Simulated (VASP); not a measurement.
# Er with PBE + D3(BJ) + U: from relaxation to properties, part 2 of 5

What structure does Er take at this level, and what are its properties? The start is a cell from a database of measured crystal structures.

VASP 6.6.1, plane waves and PAW; the level of theory is named at each step.

So far. Step 2 (Magnetic order: ferromagnetic): At the end rms(c) stands at 1e+00, with no steady fall over the second half of the cycles shown.

### 3. Magnetic order: antiferromagnetic within the cell

This step: PBE with D3(BJ), DFT+U (Er f 6 eV), spin-polarised from an antiferromagnetic start; plane waves and PAW (Er) (VASP 6.6.1).

Next, a pattern with opposite moments.

The input, INCAR:

```
SYSTEM = Er
PREC = Accurate
ENCUT = 460
EDIFF = 1E-06
NELM = 150
ISMEAR = 1
SIGMA = 0.2
LREAL = .FALSE.
ALGO = Normal
GGA = PE
IVDW = 12
NBANDS = 29
ISPIN = 2
MAGMOM = 3 -3
LDAU = .TRUE.
LDAUTYPE = 2
LDAUL = 3
LDAUU = 6
LDAUJ = 0
LDAUPRINT = 1
LASPH = .TRUE.
LMAXMIX = 6
AMIX = 0.2
BMIX = 1E-04
AMIX_MAG = 0.8
BMIX_MAG = 1E-04
LORBIT = 11
LWAVE = .FALSE.
LCHARG = .FALSE.
KPAR = 4
ISIF = 2
```

The input, POSCAR:

```
Er
1.0
    3.5588000000      0.0000000000      0.0000000000
   -1.7794000000      3.0820112070      0.0000000000
    0.0000000000      0.0000000000      5.5874000000
Er
2
Direct
    0.3333333333      0.6666666667      0.2500000000
    0.6666666667      0.3333333333      0.7500000000
```

The input, KPOINTS:

```
Automatic mesh
0
Gamma
7 7 4
0 0 0
```

Potentials, in the order of the species: Er (PBE family, release 64).

The run is started by

```sh
$ mpirun -np 4 vasp_std
```

What it wrote:

```text
[... set-up lines as in an earlier step ...]
 entering main loop
       N       E                     dE             d eps       ncg     rms          rms(c)
DAV:   1     0.405283034578E+03    0.40528E+03   -0.13183E+04  3795   0.843E+03
DAV:   2     0.106452895912E+03   -0.29883E+03   -0.27270E+03  4842   0.105E+03
DAV:   3     0.194985054303E+02   -0.86954E+02   -0.85339E+02  4302   0.280E+02
DAV:   4     0.582001576720E+01   -0.13678E+02   -0.13408E+02  4936   0.113E+02
DAV:   5     0.201338158799E+01   -0.38066E+01   -0.37676E+01  5249   0.595E+01    0.880E+01
DAV:   6    -0.468308545313E+01   -0.66965E+01   -0.48766E+01  4144   0.121E+02    0.841E+01
DAV:   7    -0.563067690844E+00    0.41200E+01   -0.68522E+01  3232   0.264E+02    0.403E+01
DAV:   8    -0.103411838075E+01   -0.47105E+00   -0.15148E+01  4670   0.700E+01    0.161E+01
DAV:   9    -0.561251017362E+01   -0.45784E+01   -0.20890E+01  5384   0.535E+01    0.369E+01
DAV:  10    -0.622481390421E+01   -0.61230E+00   -0.12085E+00  5536   0.138E+01    0.337E+01
DAV:  11    -0.635672280325E+01   -0.13191E+00   -0.25698E-01  5120   0.141E+01    0.338E+01
DAV:  12    -0.704956559829E+01   -0.69284E+00   -0.11173E-01  4872   0.102E+01    0.327E+01
DAV:  13    -0.901070097861E+01   -0.19611E+01   -0.20530E-01  4304   0.202E+01    0.276E+01
DAV:  14    -0.994780885724E+01   -0.93711E+00   -0.43427E-01  4448   0.289E+01    0.206E+01
DAV:  15    -0.955271047464E+01    0.39510E+00   -0.56554E-01  4283   0.250E+01    0.182E+01
DAV:  16    -0.988410826901E+01   -0.33140E+00   -0.21234E-01  4835   0.143E+01    0.198E+01
DAV:  17    -0.948874323129E+01    0.39537E+00   -0.16724E-01  4561   0.137E+01    0.193E+01
DAV:  18    -0.968297469514E+01   -0.19423E+00   -0.62572E-02  4526   0.626E+00    0.204E+01
DAV:  19    -0.877337196331E+01    0.90960E+00   -0.13786E+00  3941   0.334E+01    0.141E+01
DAV:  20    -0.805119993053E+01    0.72217E+00   -0.32517E+00  4384   0.389E+01    0.193E+01
DAV:  21    -0.813898270259E+01   -0.87783E-01   -0.72282E-01  5206   0.104E+01    0.257E+01
DAV:  22    -0.821265450540E+01   -0.73672E-01   -0.96600E-02  5096   0.557E+00    0.274E+01
DAV:  23    -0.829938238519E+01   -0.86728E-01   -0.30917E-02  4646   0.318E+00    0.284E+01
DAV:  24    -0.828865595870E+01    0.10726E-01   -0.11561E-02  5230   0.196E+00    0.267E+01
DAV:  25    -0.822780944788E+01    0.60847E-01   -0.11806E-01  4448   0.932E+00    0.117E+01
DAV:  26    -0.829708978214E+01   -0.69280E-01   -0.33386E-02  5382   0.252E+00    0.128E+01
DAV:  27    -0.837892236382E+01   -0.81833E-01   -0.27205E-02  3985   0.355E+00    0.123E+01
DAV:  28    -0.841100101247E+01   -0.32079E-01   -0.18101E-02  5280   0.212E+00    0.122E+01
DAV:  29    -0.831639998036E+01    0.94601E-01   -0.66177E-02  3628   0.622E+00    0.112E+01
DAV:  30    -0.822140853977E+01    0.94991E-01   -0.15853E-01  3976   0.867E+00    0.705E+00
[...]
DAV:  61    -0.814630055501E+01    0.39757E-03   -0.80216E-04  4734   0.488E-01    0.652E+00
DAV:  62    -0.814648493204E+01   -0.18438E-03   -0.52346E-04  4728   0.362E-01    0.259E+00
DAV:  63    -0.814676115370E+01   -0.27622E-03   -0.30245E-04  4829   0.314E-01    0.164E+00
DAV:  64    -0.814685006544E+01   -0.88912E-04   -0.24136E-04  5248   0.148E-01    0.382E+00
DAV:  65    -0.814683200892E+01    0.18057E-04   -0.24615E-05  4432   0.107E-01    0.385E+00
DAV:  66    -0.814671663580E+01    0.11537E-03   -0.33421E-04  3451   0.354E-01    0.185E+00
DAV:  67    -0.814671782629E+01   -0.11905E-05   -0.15274E-04  5528   0.160E-01    0.643E-01
DAV:  68    -0.814672249347E+01   -0.46672E-05   -0.13451E-05  4206   0.464E-02    0.608E-01
DAV:  69    -0.814673125938E+01   -0.87659E-05   -0.91856E-06  4410   0.442E-02    0.847E-01
DAV:  70    -0.814673557250E+01   -0.43131E-05   -0.33661E-06  2828   0.433E-02    0.755E-01
DAV:  71    -0.814673074125E+01    0.48312E-05   -0.37578E-06  2748   0.443E-02    0.584E-01
DAV:  72    -0.814673029863E+01    0.44262E-06   -0.45524E-07  1697   0.143E-02
   1 F= -.88073759E+01 E0= -.88073385E+01  d E =-.112081E-03  mag=     0.0000
```

The job ended after 1.7 min (4 MPI ranks of Intel Xeon 6975P-C (Granite Rapids), shared host; peak memory 0.97 GiB).

From OUTCAR (step 3):

```text
 Found     24 irreducible k-points:

   k-points           NKPTS =     24   k-points in BZ     NKDIM =     24   number of bands    NBANDS=     29

   NELECT =      44.0000    total number of electrons

atom =   1  type =  1  l = 3

 onsite density matrix

spin component  1

  0.9943 -0.0000  0.0000  0.0000  0.0000  0.0000  0.0000
 -0.0000  0.9942  0.0000  0.0000  0.0000 -0.0000 -0.0000
  0.0000  0.0000  0.9948  0.0000 -0.0000 -0.0000  0.0000
  0.0000  0.0000  0.0000  0.9944  0.0000  0.0000 -0.0000
  0.0000  0.0000 -0.0000  0.0000  0.9948  0.0000  0.0000
  0.0000 -0.0000 -0.0000  0.0000  0.0000  0.9942 -0.0000
  0.0000 -0.0000  0.0000 -0.0000  0.0000 -0.0000  0.9943

spin component  2

  0.9926 -0.0000  0.0000 -0.0000  0.0000 -0.0000 -0.0000
 -0.0000  0.9923  0.0000  0.0000  0.0000 -0.0000  0.0000
  0.0000  0.0000  0.0029  0.0000  0.0000 -0.0000 -0.0000
 -0.0000  0.0000  0.0000  0.9933  0.0000  0.0000  0.0000
  0.0000  0.0000  0.0000  0.0000  0.0029  0.0000  0.0000
 -0.0000 -0.0000 -0.0000  0.0000  0.0000  0.9923  0.0000
 -0.0000  0.0000 -0.0000  0.0000  0.0000  0.0000  0.0009

 occupancies and eigenvectors

  o =  0.0009  v =  0.0000  0.0000  0.0000  0.0000  0.0000  0.0000  0.0000 -0.0000  0.0000 -0.0000 -0.0000  0.0000  0.0000 -1.0000      0.0000  0.0000  0.0000  0.0000  0.0000  0.0000  0.0000  0.0000  0.0000  0.0000  0.0000  0.0000  0.0000  0.0000
  o =  0.0029  v =  0.0000  0.0000  0.0000  0.0000  0.0000  0.0000  0.0000 -0.0000  0.0000  0.0004  0.0000 -1.0000 -0.0000 -0.0000      0.0000  0.0000  0.0000  0.0000  0.0000  0.0000  0.0000  0.0000  0.0000  0.0000  0.0000  0.0000  0.0000  0.0000
  o =  0.0029  v =  0.0000  0.0000  0.0000  0.0000  0.0000  0.0000  0.0000  0.0000  0.0000 -1.0000  0.0000 -0.0004 -0.0000 -0.0000      0.0000  0.0000  0.0000  0.0000  0.0000  0.0000  0.0000  0.0000  0.0000  0.0000  0.0000  0.0000  0.0000  0.0000
  o =  0.9923  v =  0.0000  0.0000  0.0000  0.0000  0.0000  0.0000  0.0000  0.0000  0.9984 -0.0000  0.0000  0.0000 -0.0563  0.0000      0.0000  0.0000  0.0000  0.0000  0.0000  0.0000  0.0000  0.0000  0.0000  0.0000  0.0000  0.0000  0.0000  0.0000
  o =  0.9923  v =  0.0000  0.0000  0.0000  0.0000  0.0000  0.0000  0.0000  0.0000  0.0563  0.0000 -0.0000 -0.0000  0.9984  0.0000      0.0000  0.0000  0.0000  0.0000  0.0000  0.0000  0.0000  0.0000  0.0000  0.0000  0.0000  0.0000  0.0000  0.0000
  o =  0.9926  v =  0.0000  0.0000  0.0000  0.0000  0.0000  0.0000  0.0000  1.0000 -0.0000  0.0000 -0.0000  0.0000 -0.0000 -0.0000      0.0000  0.0000  0.0000  0.0000  0.0000  0.0000  0.0000  0.0000  0.0000  0.0000  0.0000  0.0000  0.0000  0.0000
  o =  0.9933  v =  0.0000  0.0000  0.0000  0.0000  0.0000  0.0000  0.0000 -0.0000 -0.0000 -0.0000 -1.0000 -0.0000 -0.0000  0.0000      0.0000  0.0000  0.0000  0.0000  0.0000  0.0000  0.0000  0.0000  0.0000  0.0000  0.0000  0.0000  0.0000  0.0000
  o =  0.9942  v = -0.0000  0.0005  0.0000 -0.0000 -0.0000  1.0000 -0.0000  0.0000  0.0000  0.0000  0.0000  0.0000  0.0000  0.0000      0.0000  0.0000  0.0000  0.0000  0.0000  0.0000  0.0000  0.0000  0.0000  0.0000  0.0000  0.0000  0.0000  0.0000
  o =  0.9942  v = -0.0000 -1.0000 -0.0000 -0.0000  0.0000  0.0005 -0.0000  0.0000  0.0000  0.0000  0.0000  0.0000  0.0000  0.0000      0.0000  0.0000  0.0000  0.0000  0.0000  0.0000  0.0000  0.0000  0.0000  0.0000  0.0000  0.0000  0.0000  0.0000
  o =  0.9943  v =  1.0000 -0.0000 -0.0000  0.0000 -0.0000  0.0000  0.0000  0.0000  0.0000  0.0000  0.0000  0.0000  0.0000  0.0000      0.0000  0.0000  0.0000  0.0000  0.0000  0.0000  0.0000  0.0000  0.0000  0.0000  0.0000  0.0000  0.0000  0.0000
  o =  0.9943  v = -0.0000 -0.0000 -0.0000  0.0000 -0.0000  0.0000  1.0000  0.0000  0.0000  0.0000  0.0000  0.0000  0.0000  0.0000      0.0000  0.0000  0.0000  0.0000  0.0000  0.0000  0.0000  0.0000  0.0000  0.0000  0.0000  0.0000  0.0000  0.0000
  o =  0.9944  v =  0.0000  0.0000 -0.0000 -1.0000 -0.0000 -0.0000  0.0000  0.0000  0.0000  0.0000  0.0000  0.0000  0.0000  0.0000      0.0000  0.0000  0.0000  0.0000  0.0000  0.0000  0.0000  0.0000  0.0000  0.0000  0.0000  0.0000  0.0000  0.0000
  o =  0.9948  v = -0.0000 -0.0000 -0.0000  0.0000 -1.0000 -0.0000 -0.0000  0.0000  0.0000  0.0000  0.0000  0.0000  0.0000  0.0000      0.0000  0.0000  0.0000  0.0000  0.0000  0.0000  0.0000  0.0000  0.0000  0.0000  0.0000  0.0000  0.0000  0.0000
  o =  0.9948  v =  0.0000 -0.0000  1.0000 -0.0000 -0.0000 -0.0000 -0.0000  0.0000  0.0000  0.0000  0.0000  0.0000  0.0000  0.0000      0.0000  0.0000  0.0000  0.0000  0.0000  0.0000  0.0000  0.0000  0.0000  0.0000  0.0000  0.0000  0.0000  0.0000

atom =   2  type =  1  l = 3

 onsite density matrix

spin component  1

  0.9926 -0.0000  0.0000  0.0000  0.0000 -0.0000 -0.0000
 -0.0000  0.9923  0.0000  0.0000  0.0000 -0.0000  0.0000
  0.0000  0.0000  0.0029  0.0000  0.0000  0.0000 -0.0000
  0.0000  0.0000  0.0000  0.9933  0.0000  0.0000 -0.0000
  0.0000  0.0000  0.0000  0.0000  0.0029 -0.0000  0.0000
 -0.0000 -0.0000  0.0000  0.0000 -0.0000  0.9923 -0.0000
 -0.0000  0.0000 -0.0000 -0.0000  0.0000 -0.0000  0.0009

spin component  2

  0.9943 -0.0000  0.0000  0.0000  0.0000 -0.0000 -0.0000
 -0.0000  0.9942 -0.0000  0.0000 -0.0000  0.0000  0.0000
  0.0000 -0.0000  0.9948  0.0000 -0.0000 -0.0000  0.0000
  0.0000  0.0000  0.0000  0.9944  0.0000  0.0000 -0.0000
[...]
o =  0.0029  v =  0.0000  0.0000 -1.0000  0.0000 -0.0002  0.0000 -0.0000  0.0000  0.0000  0.0000  0.0000  0.0000  0.0000  0.0000      0.0000  0.0000  0.0000  0.0000  0.0000  0.0000  0.0000  0.0000  0.0000  0.0000  0.0000  0.0000  0.0000  0.0000
  o =  0.9923  v =  0.0000  0.9990  0.0000  0.0000  0.0000 -0.0443 -0.0000  0.0000  0.0000  0.0000  0.0000  0.0000  0.0000  0.0000      0.0000  0.0000  0.0000  0.0000  0.0000  0.0000  0.0000  0.0000  0.0000  0.0000  0.0000  0.0000  0.0000  0.0000
  o =  0.9923  v = -0.0000 -0.0443 -0.0000  0.0000 -0.0000 -0.9990  0.0000  0.0000  0.0000  0.0000  0.0000  0.0000  0.0000  0.0000      0.0000  0.0000  0.0000  0.0000  0.0000  0.0000  0.0000  0.0000  0.0000  0.0000  0.0000  0.0000  0.0000  0.0000
  o =  0.9926  v =  1.0000 -0.0000  0.0000  0.0000  0.0000 -0.0000 -0.0000  0.0000  0.0000  0.0000  0.0000  0.0000  0.0000  0.0000      0.0000  0.0000  0.0000  0.0000  0.0000  0.0000  0.0000  0.0000  0.0000  0.0000  0.0000  0.0000  0.0000  0.0000
  o =  0.9933  v =  0.0000  0.0000  0.0000 -1.0000 -0.0000 -0.0000  0.0000  0.0000  0.0000  0.0000  0.0000  0.0000  0.0000  0.0000      0.0000  0.0000  0.0000  0.0000  0.0000  0.0000  0.0000  0.0000  0.0000  0.0000  0.0000  0.0000  0.0000  0.0000
  o =  0.9942  v =  0.0000  0.0000  0.0000  0.0000  0.0000  0.0000  0.0000  0.0000 -0.0290  0.0000 -0.0000  0.0000  0.9996 -0.0000      0.0000  0.0000  0.0000  0.0000  0.0000  0.0000  0.0000  0.0000  0.0000  0.0000  0.0000  0.0000  0.0000  0.0000
  o =  0.9942  v =  0.0000  0.0000  0.0000  0.0000  0.0000  0.0000  0.0000  0.0000  0.9996 -0.0000 -0.0000 -0.0000  0.0290 -0.0000      0.0000  0.0000  0.0000  0.0000  0.0000  0.0000  0.0000  0.0000  0.0000  0.0000  0.0000  0.0000  0.0000  0.0000
  o =  0.9943  v =  0.0000  0.0000  0.0000  0.0000  0.0000  0.0000  0.0000  1.0000 -0.0000 -0.0000  0.0000 -0.0000 -0.0000 -0.0000      0.0000  0.0000  0.0000  0.0000  0.0000  0.0000  0.0000  0.0000  0.0000  0.0000  0.0000  0.0000  0.0000  0.0000
  o =  0.9943  v =  0.0000  0.0000  0.0000  0.0000  0.0000  0.0000  0.0000 -0.0000 -0.0000  0.0000  0.0000  0.0000 -0.0000 -1.0000      0.0000  0.0000  0.0000  0.0000  0.0000  0.0000  0.0000  0.0000  0.0000  0.0000  0.0000  0.0000  0.0000  0.0000
  o =  0.9944  v =  0.0000  0.0000  0.0000  0.0000  0.0000  0.0000  0.0000  0.0000 -0.0000 -0.0000 -1.0000  0.0000 -0.0000 -0.0000      0.0000  0.0000  0.0000  0.0000  0.0000  0.0000  0.0000  0.0000  0.0000  0.0000  0.0000  0.0000  0.0000  0.0000
  o =  0.9948  v =  0.0000  0.0000  0.0000  0.0000  0.0000  0.0000  0.0000 -0.0000 -0.0000 -0.0000 -0.0000 -1.0000  0.0000 -0.0000      0.0000  0.0000  0.0000  0.0000  0.0000  0.0000  0.0000  0.0000  0.0000  0.0000  0.0000  0.0000  0.0000  0.0000
  o =  0.9948  v =  0.0000  0.0000  0.0000  0.0000  0.0000  0.0000  0.0000  0.0000  0.0000  1.0000 -0.0000 -0.0000 -0.0000 -0.0000      0.0000  0.0000  0.0000  0.0000  0.0000  0.0000  0.0000  0.0000  0.0000  0.0000  0.0000  0.0000  0.0000  0.0000

 E-fermi :   2.6360

 spin component 1
 k-point     1 :       0.0000    0.0000    0.0000
  band No.  band energies     occupation
    ...
     17      -3.7055      1.00000
     18      -3.5355      1.00000
     19      -3.5355      1.00000
     20      -2.8269      1.00000
     21       0.3782      1.00000
     22       3.2038     -0.00022
     23       3.2038     -0.00022
     24       3.5935     -0.00000
     25       3.7444     -0.00000
     26       4.6422     -0.00000
    ...

 k-point     2 :       0.1429    0.0000    0.0000
  band No.  band energies     occupation
    ...
     17      -3.6932      1.00000
     18      -3.5367      1.00000
     19      -3.5296      1.00000
     20      -2.3509      1.00000
     21       0.8335      1.00000
     22       3.1659     -0.00058
     23       3.1740     -0.00047
     24       3.2102     -0.00019
     25       3.6912     -0.00000
     26       3.7933     -0.00000
    ...

 k-point     3 :       0.2857   -0.0000    0.0000
  band No.  band energies     occupation
    ...
     18      -3.5392      1.00000
     19      -3.5161      1.00000
     20      -1.1112      1.00000
     21       1.6258      1.00000
     22       2.3582      1.03218
     23       2.8871     -0.03532
     24       3.1736     -0.00048
     25       3.2159     -0.00016
     26       3.6301     -0.00000
     27       4.3115     -0.00000
    ...

 k-point     4 :       0.4286   -0.0000    0.0000
  band No.  band energies     occupation
    ...
     19      -3.5050      1.00000
     20       0.2639      1.00000
     21       1.4227      1.00000
     22       1.8128      1.00000
     23       2.5664      0.77548
     24       3.1641     -0.00060
     25       3.2164     -0.00016
     26       3.6035     -0.00000
     27       4.2602     -0.00000
     28       4.3729     -0.00000
    ...

 Edisp (eV)   -0.66065

  Total      -0.60248    -0.60248    -0.82568    -0.00000     0.00000     0.00000
  in kB     -15.75081   -15.75081   -21.58610    -0.00000     0.00000     0.00000
  external pressure =      -17.70 kB  Pullay stress =        0.00 kB

 POSITION                                       TOTAL-FORCE (eV/Angst)
 -----------------------------------------------------------------------------------
     -0.00000      2.05467      1.39685        -0.000000      0.000000      0.000000
      1.77940      1.02734      4.19055         0.000000     -0.000000      0.000000
 -----------------------------------------------------------------------------------
    total drift:                                0.000000     -0.000000      0.000000

  FREE ENERGIE OF THE ION-ELECTRON SYSTEM (eV)
  ---------------------------------------------------
  free  energy   TOTEN  =        -8.8073758730 eV

  energy  without entropy=       -8.8072637920  energy(sigma->0) =       -8.80733851

 total charge
# of ion       s       p       d       f       tot
--------------------------------------------------
    1        2.148   5.749   0.582  10.932  19.411
    2        2.148   5.749   0.582  10.932  19.411
--------------------------------------------------
tot          4.296  11.498   1.163  21.864  38.821

 magnetization (x)
# of ion       s       p       d       f       tot
--------------------------------------------------
    1        0.008  -0.016   0.082   2.982   3.055
    2       -0.008   0.016  -0.082  -2.982  -3.055
--------------------------------------------------
tot          0.000   0.000   0.000  -0.000  -0.000

[... 8 parts as in an earlier step ...]

[... 4 further parts left out ...]
```

The k-mesh is coarse for a metal. DFT+U on an f shell has many metastable occupations, and no search among them was made. Dispersion corrections of this kind ignore metallic screening and tend to overbind metals.

This step gave:

- SCF cycles: 72
- electrons: 44
- bands: 29
- irreducible k-points: 24
- symmetry operations: 24
- free energy (TOTEN): -8.807 eV
- Fermi energy: 2.636 eV
- pressure: -1.770 GPa
- metallic: yes

Spin moment in the PAW sphere by atom:

```
atom  spin moment in the PAW sphere (μB)
 Er1                                3.06
 Er2                               -3.06
```

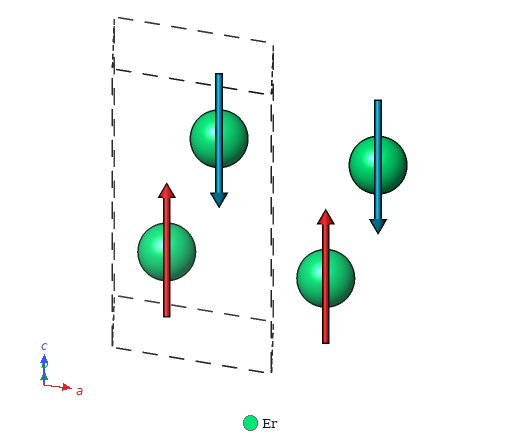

Spin moment in the PAW sphere as arrows, the longest 3.06 μB. Up and down stand for the sign. Arrows give size and sign along the axis of quantisation, drawn up and down the page. The two directions have two colours. 2×1×1 cells are drawn.

The run ends antiferromagnetic with a largest moment of 3.06 μB, and the mesh shows no gap.

### A fault in the set-up: the electronic cycle stopped too early

The electronic cycle of the single point in step 3 ended like this:

```text
DAV:  70    -0.814673557250E+01   -0.43131E-05   -0.33661E-06  2828   0.433E-02    0.755E-01
DAV:  71    -0.814673074125E+01    0.48312E-05   -0.37578E-06  2748   0.443E-02    0.584E-01
DAV:  72    -0.814673029863E+01    0.44262E-06   -0.45524E-07  1697   0.143E-02
```

It met EDIFF = 1e-06 eV while the density's residual, rms(c) in the last column, was still 0.058. EDIFF only tests the change in energy from one step to the next, and that can pause while the density is still moving.

The rerun has a tighter EDIFF. Changes to INCAR:

```diff
-EDIFF = 1E-06
+EDIFF = 1E-09
-NELM = 150
+NELM = 300
```

Started by `mpirun -np 4 vasp_std`, it ends with:

```text
DAV:  82    -0.814671501316E+01    0.20573E-08   -0.15466E-10  1732   0.242E-04    0.449E-05
DAV:  83    -0.814671501200E+01    0.11569E-08   -0.12821E-10  1717   0.207E-04    0.107E-04
DAV:  84    -0.814671501125E+01    0.75124E-09   -0.11048E-10  1692   0.195E-04
   1 F= -.88073606E+01 E0= -.88074275E+01  d E =0.200762E-03  mag=     0.0000
```

The runs side by side:

| run | EDIFF (eV) | last rms(c) | energy (eV) | pressure (GPa) | largest atomic moment (μB) | wall time |
| --- | --- | --- | --- | --- | --- | --- |
| first run | 1e-06 | 5.8e-02 | -8.8073 | -1.77 | 3.055 | 1.7 min |
| the same again | 1e-06 | 3.3e-02 | -8.8074 | -0.91 | 3.056 | 76 s |
| test | 1e-08 | 1.6e-03 | -8.8074 | -1.16 | 3.056 | 2.1 min |
| rerun | 1e-09 | 1.1e-05 | -8.8074 | -1.16 | 3.056 | 2 min |

The last two rows agree within 0.0001 eV, 0.01 GPa and 0.001 μB, so these results are converged in this setting to about that. The first run was on 4 MPI ranks of Intel Xeon 6975P-C (Granite Rapids), shared host. The new runs used another build of VASP 6.6.1, on 4 MPI ranks of AMD EPYC (Zen 4) in a virtual machine, shared host.

The pressure goes from -1.77 to -1.16 GPa. These values supersede the first ones. Other numbers and conclusions above still rest on the first settings, and may be off too.

(Continued in part 3 of 5.)

[Lines on the potential files, build, host, timing and source positions are cut from VASP's logs without a mark.]

[Logs are printed without paths, hosts, clocks, repeated set-up lines and the standing remarks that a program may print on its own settings, such as how far it seeks lower states.]

[Hosts, paths, dates, database ids (printed as entryN), source tags and the programs' standing remarks are cut or masked in the printed files.]

[In band tables of VASP the shares of atoms and orbitals are scaled to a sum of 1 inside the atoms' spheres.]
